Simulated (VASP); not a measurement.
# Potential calculation of HgTe (part 2 of 2)

Continued. System: HgTe (4 atoms in the cell). Method: Kohn-Sham DFT of a periodic cell, LDA, VASP PAW LDA potentials, recommended, no spin polarisation (VASP 6.6.1); cutoff 220 eV, 3×2×3 k-mesh, Gaussian smearing of 0.02 eV. The structure was built on a prototype by a generator; it need not be a known phase.

Geometry of the input (Å; fractional positions):
```
4.6716  0.0000  0.0000
0.0000  6.6066  0.0000
0.0000  0.0000  4.4214
Hg 1.0000  0.9935  0.0000
Hg 0.5000  0.4935  0.5000
Te 1.0000  0.2565  0.5000
Te 0.5000  0.7565  1.0000
```

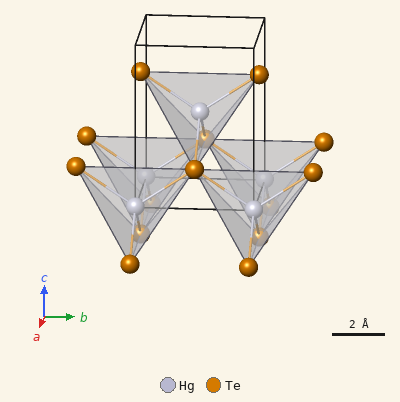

*The structure as given in the input (polyhedral view of the cell of the calculation, set on other vectors, seen at an oblique angle; polyhedra are completed across the faces of the cell).*

Parts of OUTCAR, continued
```
   LRPA    =     F    only Hartree local field effects (RPA)
 non-spin polarized calculation
 RMM-DIIS sequential band-by-band and
 Gauss-broadening in eV      SIGMA  =   0.02
  energy-cutoff  :      220.00
  volume of cell :      136.46
 maximum number of plane-waves:      1020
 NGX is ok and might be reduce to    24
   NGX = 11   NGY = 15   NGZ = 11

 number of electron      36.0000056 magnetization

 Free energy of the ion-electron system (eV)
  ---------------------------------------------------
  ext. energy  EPLUGINS =         0.00000000
  ---------------------------------------------------
  free energy    TOTEN  =        -9.78802784 eV

  energy without entropy =       -9.78802784  energy(sigma->0) =       -9.78802784

 E-fermi :   2.8345     XC(G=0):  -9.0522

 val. band max:        2.7185296160   @ k =   0.0000   0.0000   0.0000
 cond. band min:       2.9504503501   @ k =   0.0000   0.0000   0.0000
 fundamental gap:      0.2319207341
 Fermi energy:         2.8345064854

 k-point     1 :       0.0000    0.0000    0.0000
  band No.  band energies     occupation
      1      -9.1504      2.00000
      2      -8.4037      2.00000
      3      -4.5491      2.00000
      4      -4.5281      2.00000
      5      -4.4925      2.00000
      6      -4.3440      2.00000
      7      -4.1912      2.00000
      8      -4.1878      2.00000
      9      -4.0259      2.00000
     10      -3.9968      2.00000
     11      -3.9421      2.00000
     12      -3.6087      2.00000
     13      -2.7146      2.00000
     14       0.4128      2.00000
     15       0.8763      2.00000
     16       1.8573      2.00000
     17       2.7162      2.00000
     18       2.7185      2.00000
     19       2.9505      0.00000
     20       4.4871      0.00000
     21       5.4839      0.00000
     22       6.7545      0.00000

 k-point     2 :       0.3333    0.0000    0.0000
  band No.  band energies     occupation
      1      -8.8473      2.00000
      2      -8.4594      2.00000
      3      -4.4223      2.00000
      4      -4.4195      2.00000
      5      -4.3867      2.00000
      6      -4.3309      2.00000
      7      -4.2742      2.00000
      8      -4.0871      2.00000
      9      -4.0139      2.00000
     10      -4.0110      2.00000
     11      -3.9883      2.00000
     12      -3.6359      2.00000
     13      -2.5985      2.00000
     14      -0.7703      2.00000
     15      -0.2631      2.00000
     16       1.1724      2.00000
     17       1.4840      2.00000
     18       2.5594      2.00000
     19       4.5254      0.00000
     20       5.4050      0.00000
     21       7.1027      0.00000
     22       7.1028      0.00000

 k-point     3 :       0.0000    0.5000    0.0000
  band No.  band energies     occupation
      1      -8.7985      2.00000
      2      -8.7985      2.00000
      3      -4.4534      2.00000
      4      -4.4534      2.00000
      5      -4.3857      2.00000
      6      -4.3857      2.00000
      7      -4.3497      2.00000
      8      -4.3497      2.00000
      9      -4.0549      2.00000
     10      -4.0549      2.00000
     11      -3.9654      2.00000
     12      -3.9654      2.00000
     13      -0.7111      2.00000
     14      -0.7111      2.00000
     15       1.3685      2.00000
     16       1.3685      2.00000
     17       1.7600      2.00000
     18       1.7600      2.00000
     19       4.6603      0.00000
     20       4.6603      0.00000
     21       5.7415      0.00000
     22       5.7415      0.00000

 k-point     4 :       0.3333    0.5000    0.0000
  band No.  band energies     occupation
      1      -8.6539      2.00000
      2      -8.6539      2.00000
      3      -4.4110      2.00000
      4      -4.4110      2.00000
      5      -4.3720      2.00000
      6      -4.3720      2.00000
      7      -4.0853      2.00000
      8      -4.0853      2.00000
      9      -3.9744      2.00000
     10      -3.9744      2.00000
     11      -3.9736      2.00000
     12      -3.9736      2.00000
     13      -2.1653      2.00000
     14      -2.1653      2.00000
     15       1.5083      2.00000
     16       1.5083      2.00000
     17       1.9918      2.00000
     18       1.9918      2.00000
     19       4.0455      0.00000
     20       4.0455      0.00000
     21       7.4847      0.00000
     22       7.4847      0.00000

 k-point     5 :       0.0000    0.0000    0.3333
  band No.  band energies     occupation
      1      -8.8156      2.00000
      2      -8.4290      2.00000
      3      -4.4612      2.00000
      4      -4.4580      2.00000
      5      -4.3818      2.00000
      6      -4.3293      2.00000
      7      -4.2868      2.00000
      8      -4.0512      2.00000
      9      -4.0285      2.00000
     10      -4.0021      2.00000
     11      -3.9676      2.00000
     12      -3.5274      2.00000
     13      -2.5122      2.00000
     14      -0.5319      2.00000
     15      -0.1141      2.00000
     16       1.0935      2.00000
     17       1.3226      2.00000
     18       2.2810      2.00000
     19       4.0510      0.00000
     20       4.7728      0.00000
     21       6.7262      0.00000
     22       7.3796      0.00000

 k-point     6 :       0.3333    0.0000    0.3333
  band No.  band energies     occupation
      1      -8.5859      2.00000
      2      -8.3853      2.00000
      3      -4.3986      2.00000
      4      -4.3240      2.00000
      5      -4.3033      2.00000
      6      -4.2729      2.00000
      7      -4.2402      2.00000
      8      -4.1341      2.00000
      9      -3.9830      2.00000
     10      -3.9706      2.00000
     11      -3.9496      2.00000
     12      -3.4512      2.00000
     13      -2.6584      2.00000
     14      -1.4695      2.00000
     15       0.2104      2.00000
     16       0.3371      2.00000
     17       0.9509      2.00000
     18       1.0174      2.00000
     19       4.6178      0.00000
     20       5.4512      0.00000
     21       5.4576      0.00000
     22       6.3070      0.00000

 k-point     7 :       0.0000    0.5000    0.3333
  band No.  band energies     occupation
      1      -8.6253      2.00000
      2      -8.6253      2.00000
      3      -4.4319      2.00000
      4      -4.4319      2.00000
      5      -4.4025      2.00000
      6      -4.4025      2.00000
      7      -4.0146      2.00000
      8      -4.0146      2.00000
      9      -3.9875      2.00000
     10      -3.9875      2.00000
     11      -3.9656      2.00000
     12      -3.9656      2.00000
     13      -1.9639      2.00000
     14      -1.9639      2.00000
     15       1.5275      2.00000
     16       1.5275      2.00000
     17       1.6375      2.00000
     18       1.6375      2.00000
     19       3.7567      0.00000
     20       3.7567      0.00000
     21       7.2477      0.00000
     22       7.2477      0.00000

 k-point     8 :       0.3333    0.5000    0.3333
  band No.  band energies     occupation
      1      -8.4855      2.00000
      2      -8.4855      2.00000
      3      -4.3576      2.00000
      4      -4.3576      2.00000
      5      -4.3237      2.00000
      6      -4.3237      2.00000
      7      -4.0629      2.00000
      8      -4.0629      2.00000
      9      -4.0202      2.00000
     10      -4.0202      2.00000
     11      -3.7364      2.00000
     12      -3.7364      2.00000
     13      -2.2284      2.00000
     14      -2.2284      2.00000
     15       0.0519      2.00000
     16       0.0519      2.00000
     17       1.3124      2.00000
     18       1.3124      2.00000
     19       5.0833      0.00000
     20       5.0833      0.00000
     21       7.3081      0.00000
     22       7.3083      0.00000

------------------------ aborting loop because EDIFF is reached ----------------------------------------

  FORCE on cell =-STRESS in cart. coord.  units (eV):
  Direction    XX          YY          ZZ          XY          YZ          ZX
  --------------------------------------------------------------------------------------
  -------------------------------------------------------------------------------------
  Total       -2.8350613     -3.1180367     -1.2972300      0.0000000      0.0000000      0.0000000
  in kB      -33.2865329    -36.6089549    -15.2308130      0.0000000      0.0000000      0.0000000
  external PRESSURE =     -28.3754336 kB  Pullay stress =       0.0000000 kB

 VOLUME and BASIS-vectors are now :
 -----------------------------------------------------------------------------
  energy-cutoff  :      220.00
  volume of cell :      136.46
      direct lattice vectors                 reciprocal lattice vectors
     4.671568061  0.000000000  0.000000000     0.214060886  0.000000000  0.000000000
     0.000000000  6.606594910  0.000000000     0.000000000  0.151363904  0.000000000
     0.000000000  0.000000000  4.421443801     0.000000000  0.000000000  0.226170465

 POSITION                                       TOTAL-FORCE (eV/Angst)
 -----------------------------------------------------------------------------------
      0.00000      6.56346      0.00000        -0.000000     -0.005430      0.000000
      2.33578      3.26016      2.21072         0.000000     -0.005430      0.000000
      0.00000      1.69479      2.21072        -0.000000      0.005430      0.000000
      2.33578      4.99808      0.00000        -0.000000      0.005430      0.000000
 -----------------------------------------------------------------------------------
    total drift:                                0.000000     -0.000799      0.000001

  FREE ENERGIE OF THE ION-ELECTRON SYSTEM (eV)
  ---------------------------------------------------
  free  energy   TOTEN  =        -9.7880278414 eV

  energy  without entropy=       -9.7880278414  energy(sigma->0) =       -9.78802784
```

CONTCAR
```
HgTe
   1.00000000000000
     4.6715680614000004    0.0000000000000000    0.0000000000000000
     0.0000000000000000    6.6065949100000001    0.0000000000000000
     0.0000000000000000    0.0000000000000000    4.4214438012999997
  Hg              Te
     2     2
Direct
     0.0000000000000000    0.9934705575832083    0.0000000000000000
     0.5000000000000000    0.4934705575832083    0.5000000000000000
     0.0000000000000000    0.2565294424167917    0.5000000000000000
     0.5000000000000000    0.7565294424167917    0.0000000000000000

  0.00000000E+00  0.00000000E+00  0.00000000E+00
  0.00000000E+00  0.00000000E+00  0.00000000E+00
  0.00000000E+00  0.00000000E+00  0.00000000E+00
  0.00000000E+00  0.00000000E+00  0.00000000E+00
```

Run time: the VASP run behind this (4 atoms in its input) needed 3.2 s of wall time on one MPI rank of Intel Xeon 6975P-C (Granite Rapids). Launch command: `mpirun -np 1 vasp_std > vasp.out`. The host was shared with other jobs.

Refining the calculation:

A setting needs another look in the VASP run above. ENCUT = 220 eV lies below the default cutoff (ENMAX) of the Hg potential. An incomplete basis shows most in the stress, where it acts as a false pressure (Pulay stress), and so also in a relaxed cell. The usual choice for stresses is about 1.3 times the largest ENMAX.

The run was repeated with this line in the INCAR, and nothing else changed:

```
ENCUT = 310
```

|  | first run | second run |
| --- | --- | --- |
| pressure (GPa) | -2.84 | -0.70 |
| largest force on an atom (eV/Å) | 0.005 | 0.005 |

With the change the pressure rises by 2.14 GPa. As far as this setting goes, the second run's values are the better ones. The other settings and the input cell are as before, and weren't tested.

Both runs used VASP 6.6.1, the later one in a build with local bug fixes that don't change this comparison. The second took 6 s on one core of an Intel Xeon 6975P-C, on a shared host.
